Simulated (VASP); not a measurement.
Run report: InSbO2, geometry relaxation (part 5 of 5)

InSbO2 (P1, 8 atoms in the cell); Kohn-Sham DFT of a periodic cell, PBE, VASP PAW PBE potentials, recommended, no spin polarisation (VASP 6.6.1); cutoff 520 eV, 8×8×2 k-mesh, Gaussian smearing of 0.15 eV. The structure was built on a prototype by a generator; it need not be a known phase.

Geometry of the input (Å; fractional positions):
```
3.3484  -0.0053  -0.0435
-1.6787  2.9058  0.0354
-0.1774  0.0641  13.7838
In 0.0505  0.9816  0.0037
In 0.9711  0.0396  0.5011
Sb 0.3380  0.6068  0.2726
Sb 0.6222  0.3365  0.7450
O  0.3344  0.6851  0.0835
O  0.7005  0.3775  0.5819
O  0.3210  0.6352  0.4064
O  0.6988  0.3324  0.9120
```

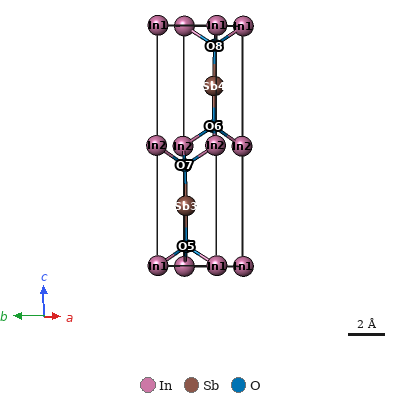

*The geometry at step 23, counting from 0 (ball-and-stick view of the cell of the calculation, seen at an oblique angle; atoms are numbered from 1 in the order of the input).*

Trajectory as extended XYZ, continued:
```
8
Lattice="3.3457 0.0002 0.0017 -1.6730 2.9020 0.0002 0.0066 -0.0003 13.6205" Properties=species:S:1:pos:R:3:forces:R:3 step=20 energy=-42.77199
In   -1.6087    2.8789    0.0097   -0.0219  -0.0057   0.0021
In    3.3185    0.0202    6.8195   -0.0286  -0.0006   0.0202
Sb    0.0400    1.9185    3.4143   -0.0272   0.0190  -0.0161
Sb    1.6756    0.9807   10.2195    0.0174  -0.0175   0.0341
O     0.0643    1.9044    1.1347   -0.0123   0.0341  -0.0187
O     1.6444    0.9852    7.9442    0.0286   0.0054  -0.0327
O    -0.0261    1.9530    5.7057    0.0403  -0.0156   0.0083
O     1.7366    0.9515   12.5163    0.0037  -0.0190   0.0028
8
Lattice="3.3440 0.0004 0.0023 -1.6721 2.9026 -0.0007 0.0089 -0.0030 13.6236" Properties=species:S:1:pos:R:3:forces:R:3 step=21 energy=-42.77210
In   -1.6077    2.8790    0.0089   -0.0324  -0.0034  -0.0017
In    3.3195    0.0183    6.8223   -0.0345   0.0040   0.0189
Sb    0.0379    1.9227    3.4171   -0.0232   0.0128  -0.0273
Sb    1.6793    0.9768   10.2213    0.0154  -0.0183   0.0462
O     0.0624    1.9037    1.1331   -0.0064   0.0402  -0.0016
O     1.6467    0.9845    7.9451    0.0227   0.0007  -0.0230
O    -0.0255    1.9507    5.7076    0.0503  -0.0093  -0.0061
O     1.7371    0.9503   12.5183    0.0082  -0.0267  -0.0054
8
Lattice="3.3391 0.0011 0.0011 -1.6690 2.8971 0.0011 0.0043 0.0026 13.6157" Properties=species:S:1:pos:R:3:forces:R:3 step=22 energy=-42.77274
In   -1.6068    2.8731    0.0106   -0.0022   0.0101   0.0019
In    3.3111    0.0216    6.8189    0.0175   0.0034  -0.0106
Sb    0.0341    1.9240    3.4155   -0.0281   0.0088  -0.0098
Sb    1.6760    0.9772   10.2178    0.0074  -0.0211   0.0332
O     0.0608    1.9028    1.1322   -0.0142   0.0266   0.0179
O     1.6443    0.9867    7.9383    0.0021  -0.0058   0.0248
O    -0.0241    1.9481    5.7054    0.0242   0.0004  -0.0342
O     1.7307    0.9529   12.5099   -0.0067  -0.0225  -0.0233
8
Lattice="3.3400 0.0009 0.0013 -1.6696 2.8981 0.0008 0.0052 0.0016 13.6172" Properties=species:S:1:pos:R:3:forces:R:3 step=23 energy=-42.77277
In   -1.6070    2.8742    0.0103   -0.0348   0.0004  -0.0035
In    3.3127    0.0210    6.8195   -0.0052  -0.0020   0.0181
Sb    0.0348    1.9237    3.4158   -0.0218   0.0144  -0.0154
Sb    1.6766    0.9771   10.2184    0.0141  -0.0185   0.0335
O     0.0611    1.9029    1.1323   -0.0050   0.0321   0.0105
O     1.6447    0.9863    7.9396    0.0133  -0.0041   0.0122
O    -0.0244    1.9486    5.7058    0.0360  -0.0003  -0.0323
O     1.7318    0.9525   12.5115    0.0035  -0.0219  -0.0232
8
Lattice="3.3420 0.0017 -0.0002 -1.6699 2.8964 0.0030 -0.0011 0.0084 13.6259" Properties=species:S:1:pos:R:3:forces:R:3 step=24 energy=-42.77334
In   -1.6102    2.8723    0.0122    0.0163   0.0123   0.0099
In    3.3105    0.0249    6.8242    0.0328  -0.0046  -0.0275
Sb    0.0308    1.9273    3.4179   -0.0177   0.0062   0.0052
Sb    1.6753    0.9798   10.2279    0.0081  -0.0131   0.0132
O     0.0599    1.9055    1.1340   -0.0175   0.0114  -0.0023
O     1.6444    0.9903    7.9439   -0.0053  -0.0087   0.0247
O    -0.0230    1.9497    5.7088    0.0016   0.0071  -0.0175
O     1.7276    0.9569   12.5174   -0.0184  -0.0106  -0.0057
8
Lattice="3.3424 0.0018 -0.0005 -1.6700 2.8961 0.0034 -0.0022 0.0096 13.6275" Properties=species:S:1:pos:R:3:forces:R:3 step=25 energy=-42.77336
In   -1.6108    2.8720    0.0126    0.0211   0.0125   0.0107
In    3.3101    0.0257    6.8251    0.0366  -0.0048  -0.0295
Sb    0.0300    1.9280    3.4183   -0.0159   0.0044   0.0069
Sb    1.6751    0.9804   10.2297    0.0083  -0.0141   0.0099
O     0.0597    1.9060    1.1343   -0.0157   0.0061  -0.0065
O     1.6443    0.9910    7.9447   -0.0075  -0.0096   0.0262
O    -0.0228    1.9499    5.7094   -0.0063   0.0113  -0.0156
O     1.7268    0.9577   12.5186   -0.0205  -0.0058  -0.0022
8
Lattice="3.3454 0.0020 -0.0009 -1.6713 2.8965 0.0034 -0.0040 0.0088 13.6282" Properties=species:S:1:pos:R:3:forces:R:3 step=26 energy=-42.77358
In   -1.6116    2.8729    0.0132   -0.0050   0.0029  -0.0012
In    3.3139    0.0251    6.8238    0.0132   0.0032   0.0042
Sb    0.0282    1.9289    3.4185   -0.0163  -0.0012   0.0059
Sb    1.6763    0.9787   10.2312    0.0159  -0.0061  -0.0034
O     0.0586    1.9072    1.1338   -0.0044   0.0084  -0.0109
O     1.6449    0.9902    7.9461    0.0043  -0.0118  -0.0014
O    -0.0230    1.9503    5.7084    0.0040   0.0067  -0.0060
O     1.7257    0.9565   12.5184   -0.0117  -0.0022   0.0127
```

Key numbers:

- outcome: converged
- space group (tolerance 0.01 Å): P1 (1)
- electrons treated: 60
- free energy: −42.7736 eV
- Fermi energy: 7.556 eV
- gap on the k-point mesh: none (metallic)
- pressure: −0.06 GPa
- final volume: 132.10 Å³
- largest force (length of the vector) at the end: 0.017 eV/Å
- final cell: a = 3.345 Å, b = 3.344 Å, c = 13.628 Å, α = 89.90°, β = 90.03°, γ = 119.95°
- wall time: 14 min (CPU time 56 min)
- peak memory: 0.31 GiB

Hardware used: 4 MPI ranks of AMD EPYC 7R13 (Zen 3). The host was shared with other jobs.

A closer look at the VASP input:

The output of the VASP run above holds a warning:

```
You have a (more or less) 'small supercell' and for smaller cells
it is recommended to use the reciprocal-space projection scheme!
The real-space optimization is not efficient for small cells and it
is also less accurate ...
Therefore, set LREAL=.FALSE. in the INCAR file.
```

LREAL = Auto evaluates the projectors on a real-space grid. That approximation is meant to save time in large cells, and LREAL = .FALSE. avoids its error.

The run was repeated with this line in the INCAR, and nothing else changed:

```
LREAL = .FALSE.
```

The warning no longer appears.

|  | first run | second run |
| --- | --- | --- |
| energy per atom, σ → 0 (eV) | -5.3457 | -5.3450 |
| relaxed volume per atom (Å³) | 16.51 | 16.48 |
| relaxed length of the first cell vector (Å) | 3.345 | 3.342 |
| relaxed length of the second cell vector (Å) | 3.344 | 3.343 |
| relaxed length of the third cell vector (Å) | 13.628 | 13.623 |

Here the values hardly move, which could only be known by checking.

Both runs used VASP 6.6.1, the later one in a build with local bug fixes. The second took 37 min on one core of an Intel Xeon Platinum 8259CL, on a shared host.

The run was launched with:

```sh
cat potpaw_PBE.64/In_d/POTCAR potpaw_PBE.64/Sb/POTCAR potpaw_PBE.64/O/POTCAR > POTCAR
mpirun -np 4 vasp_std > vasp.out
```
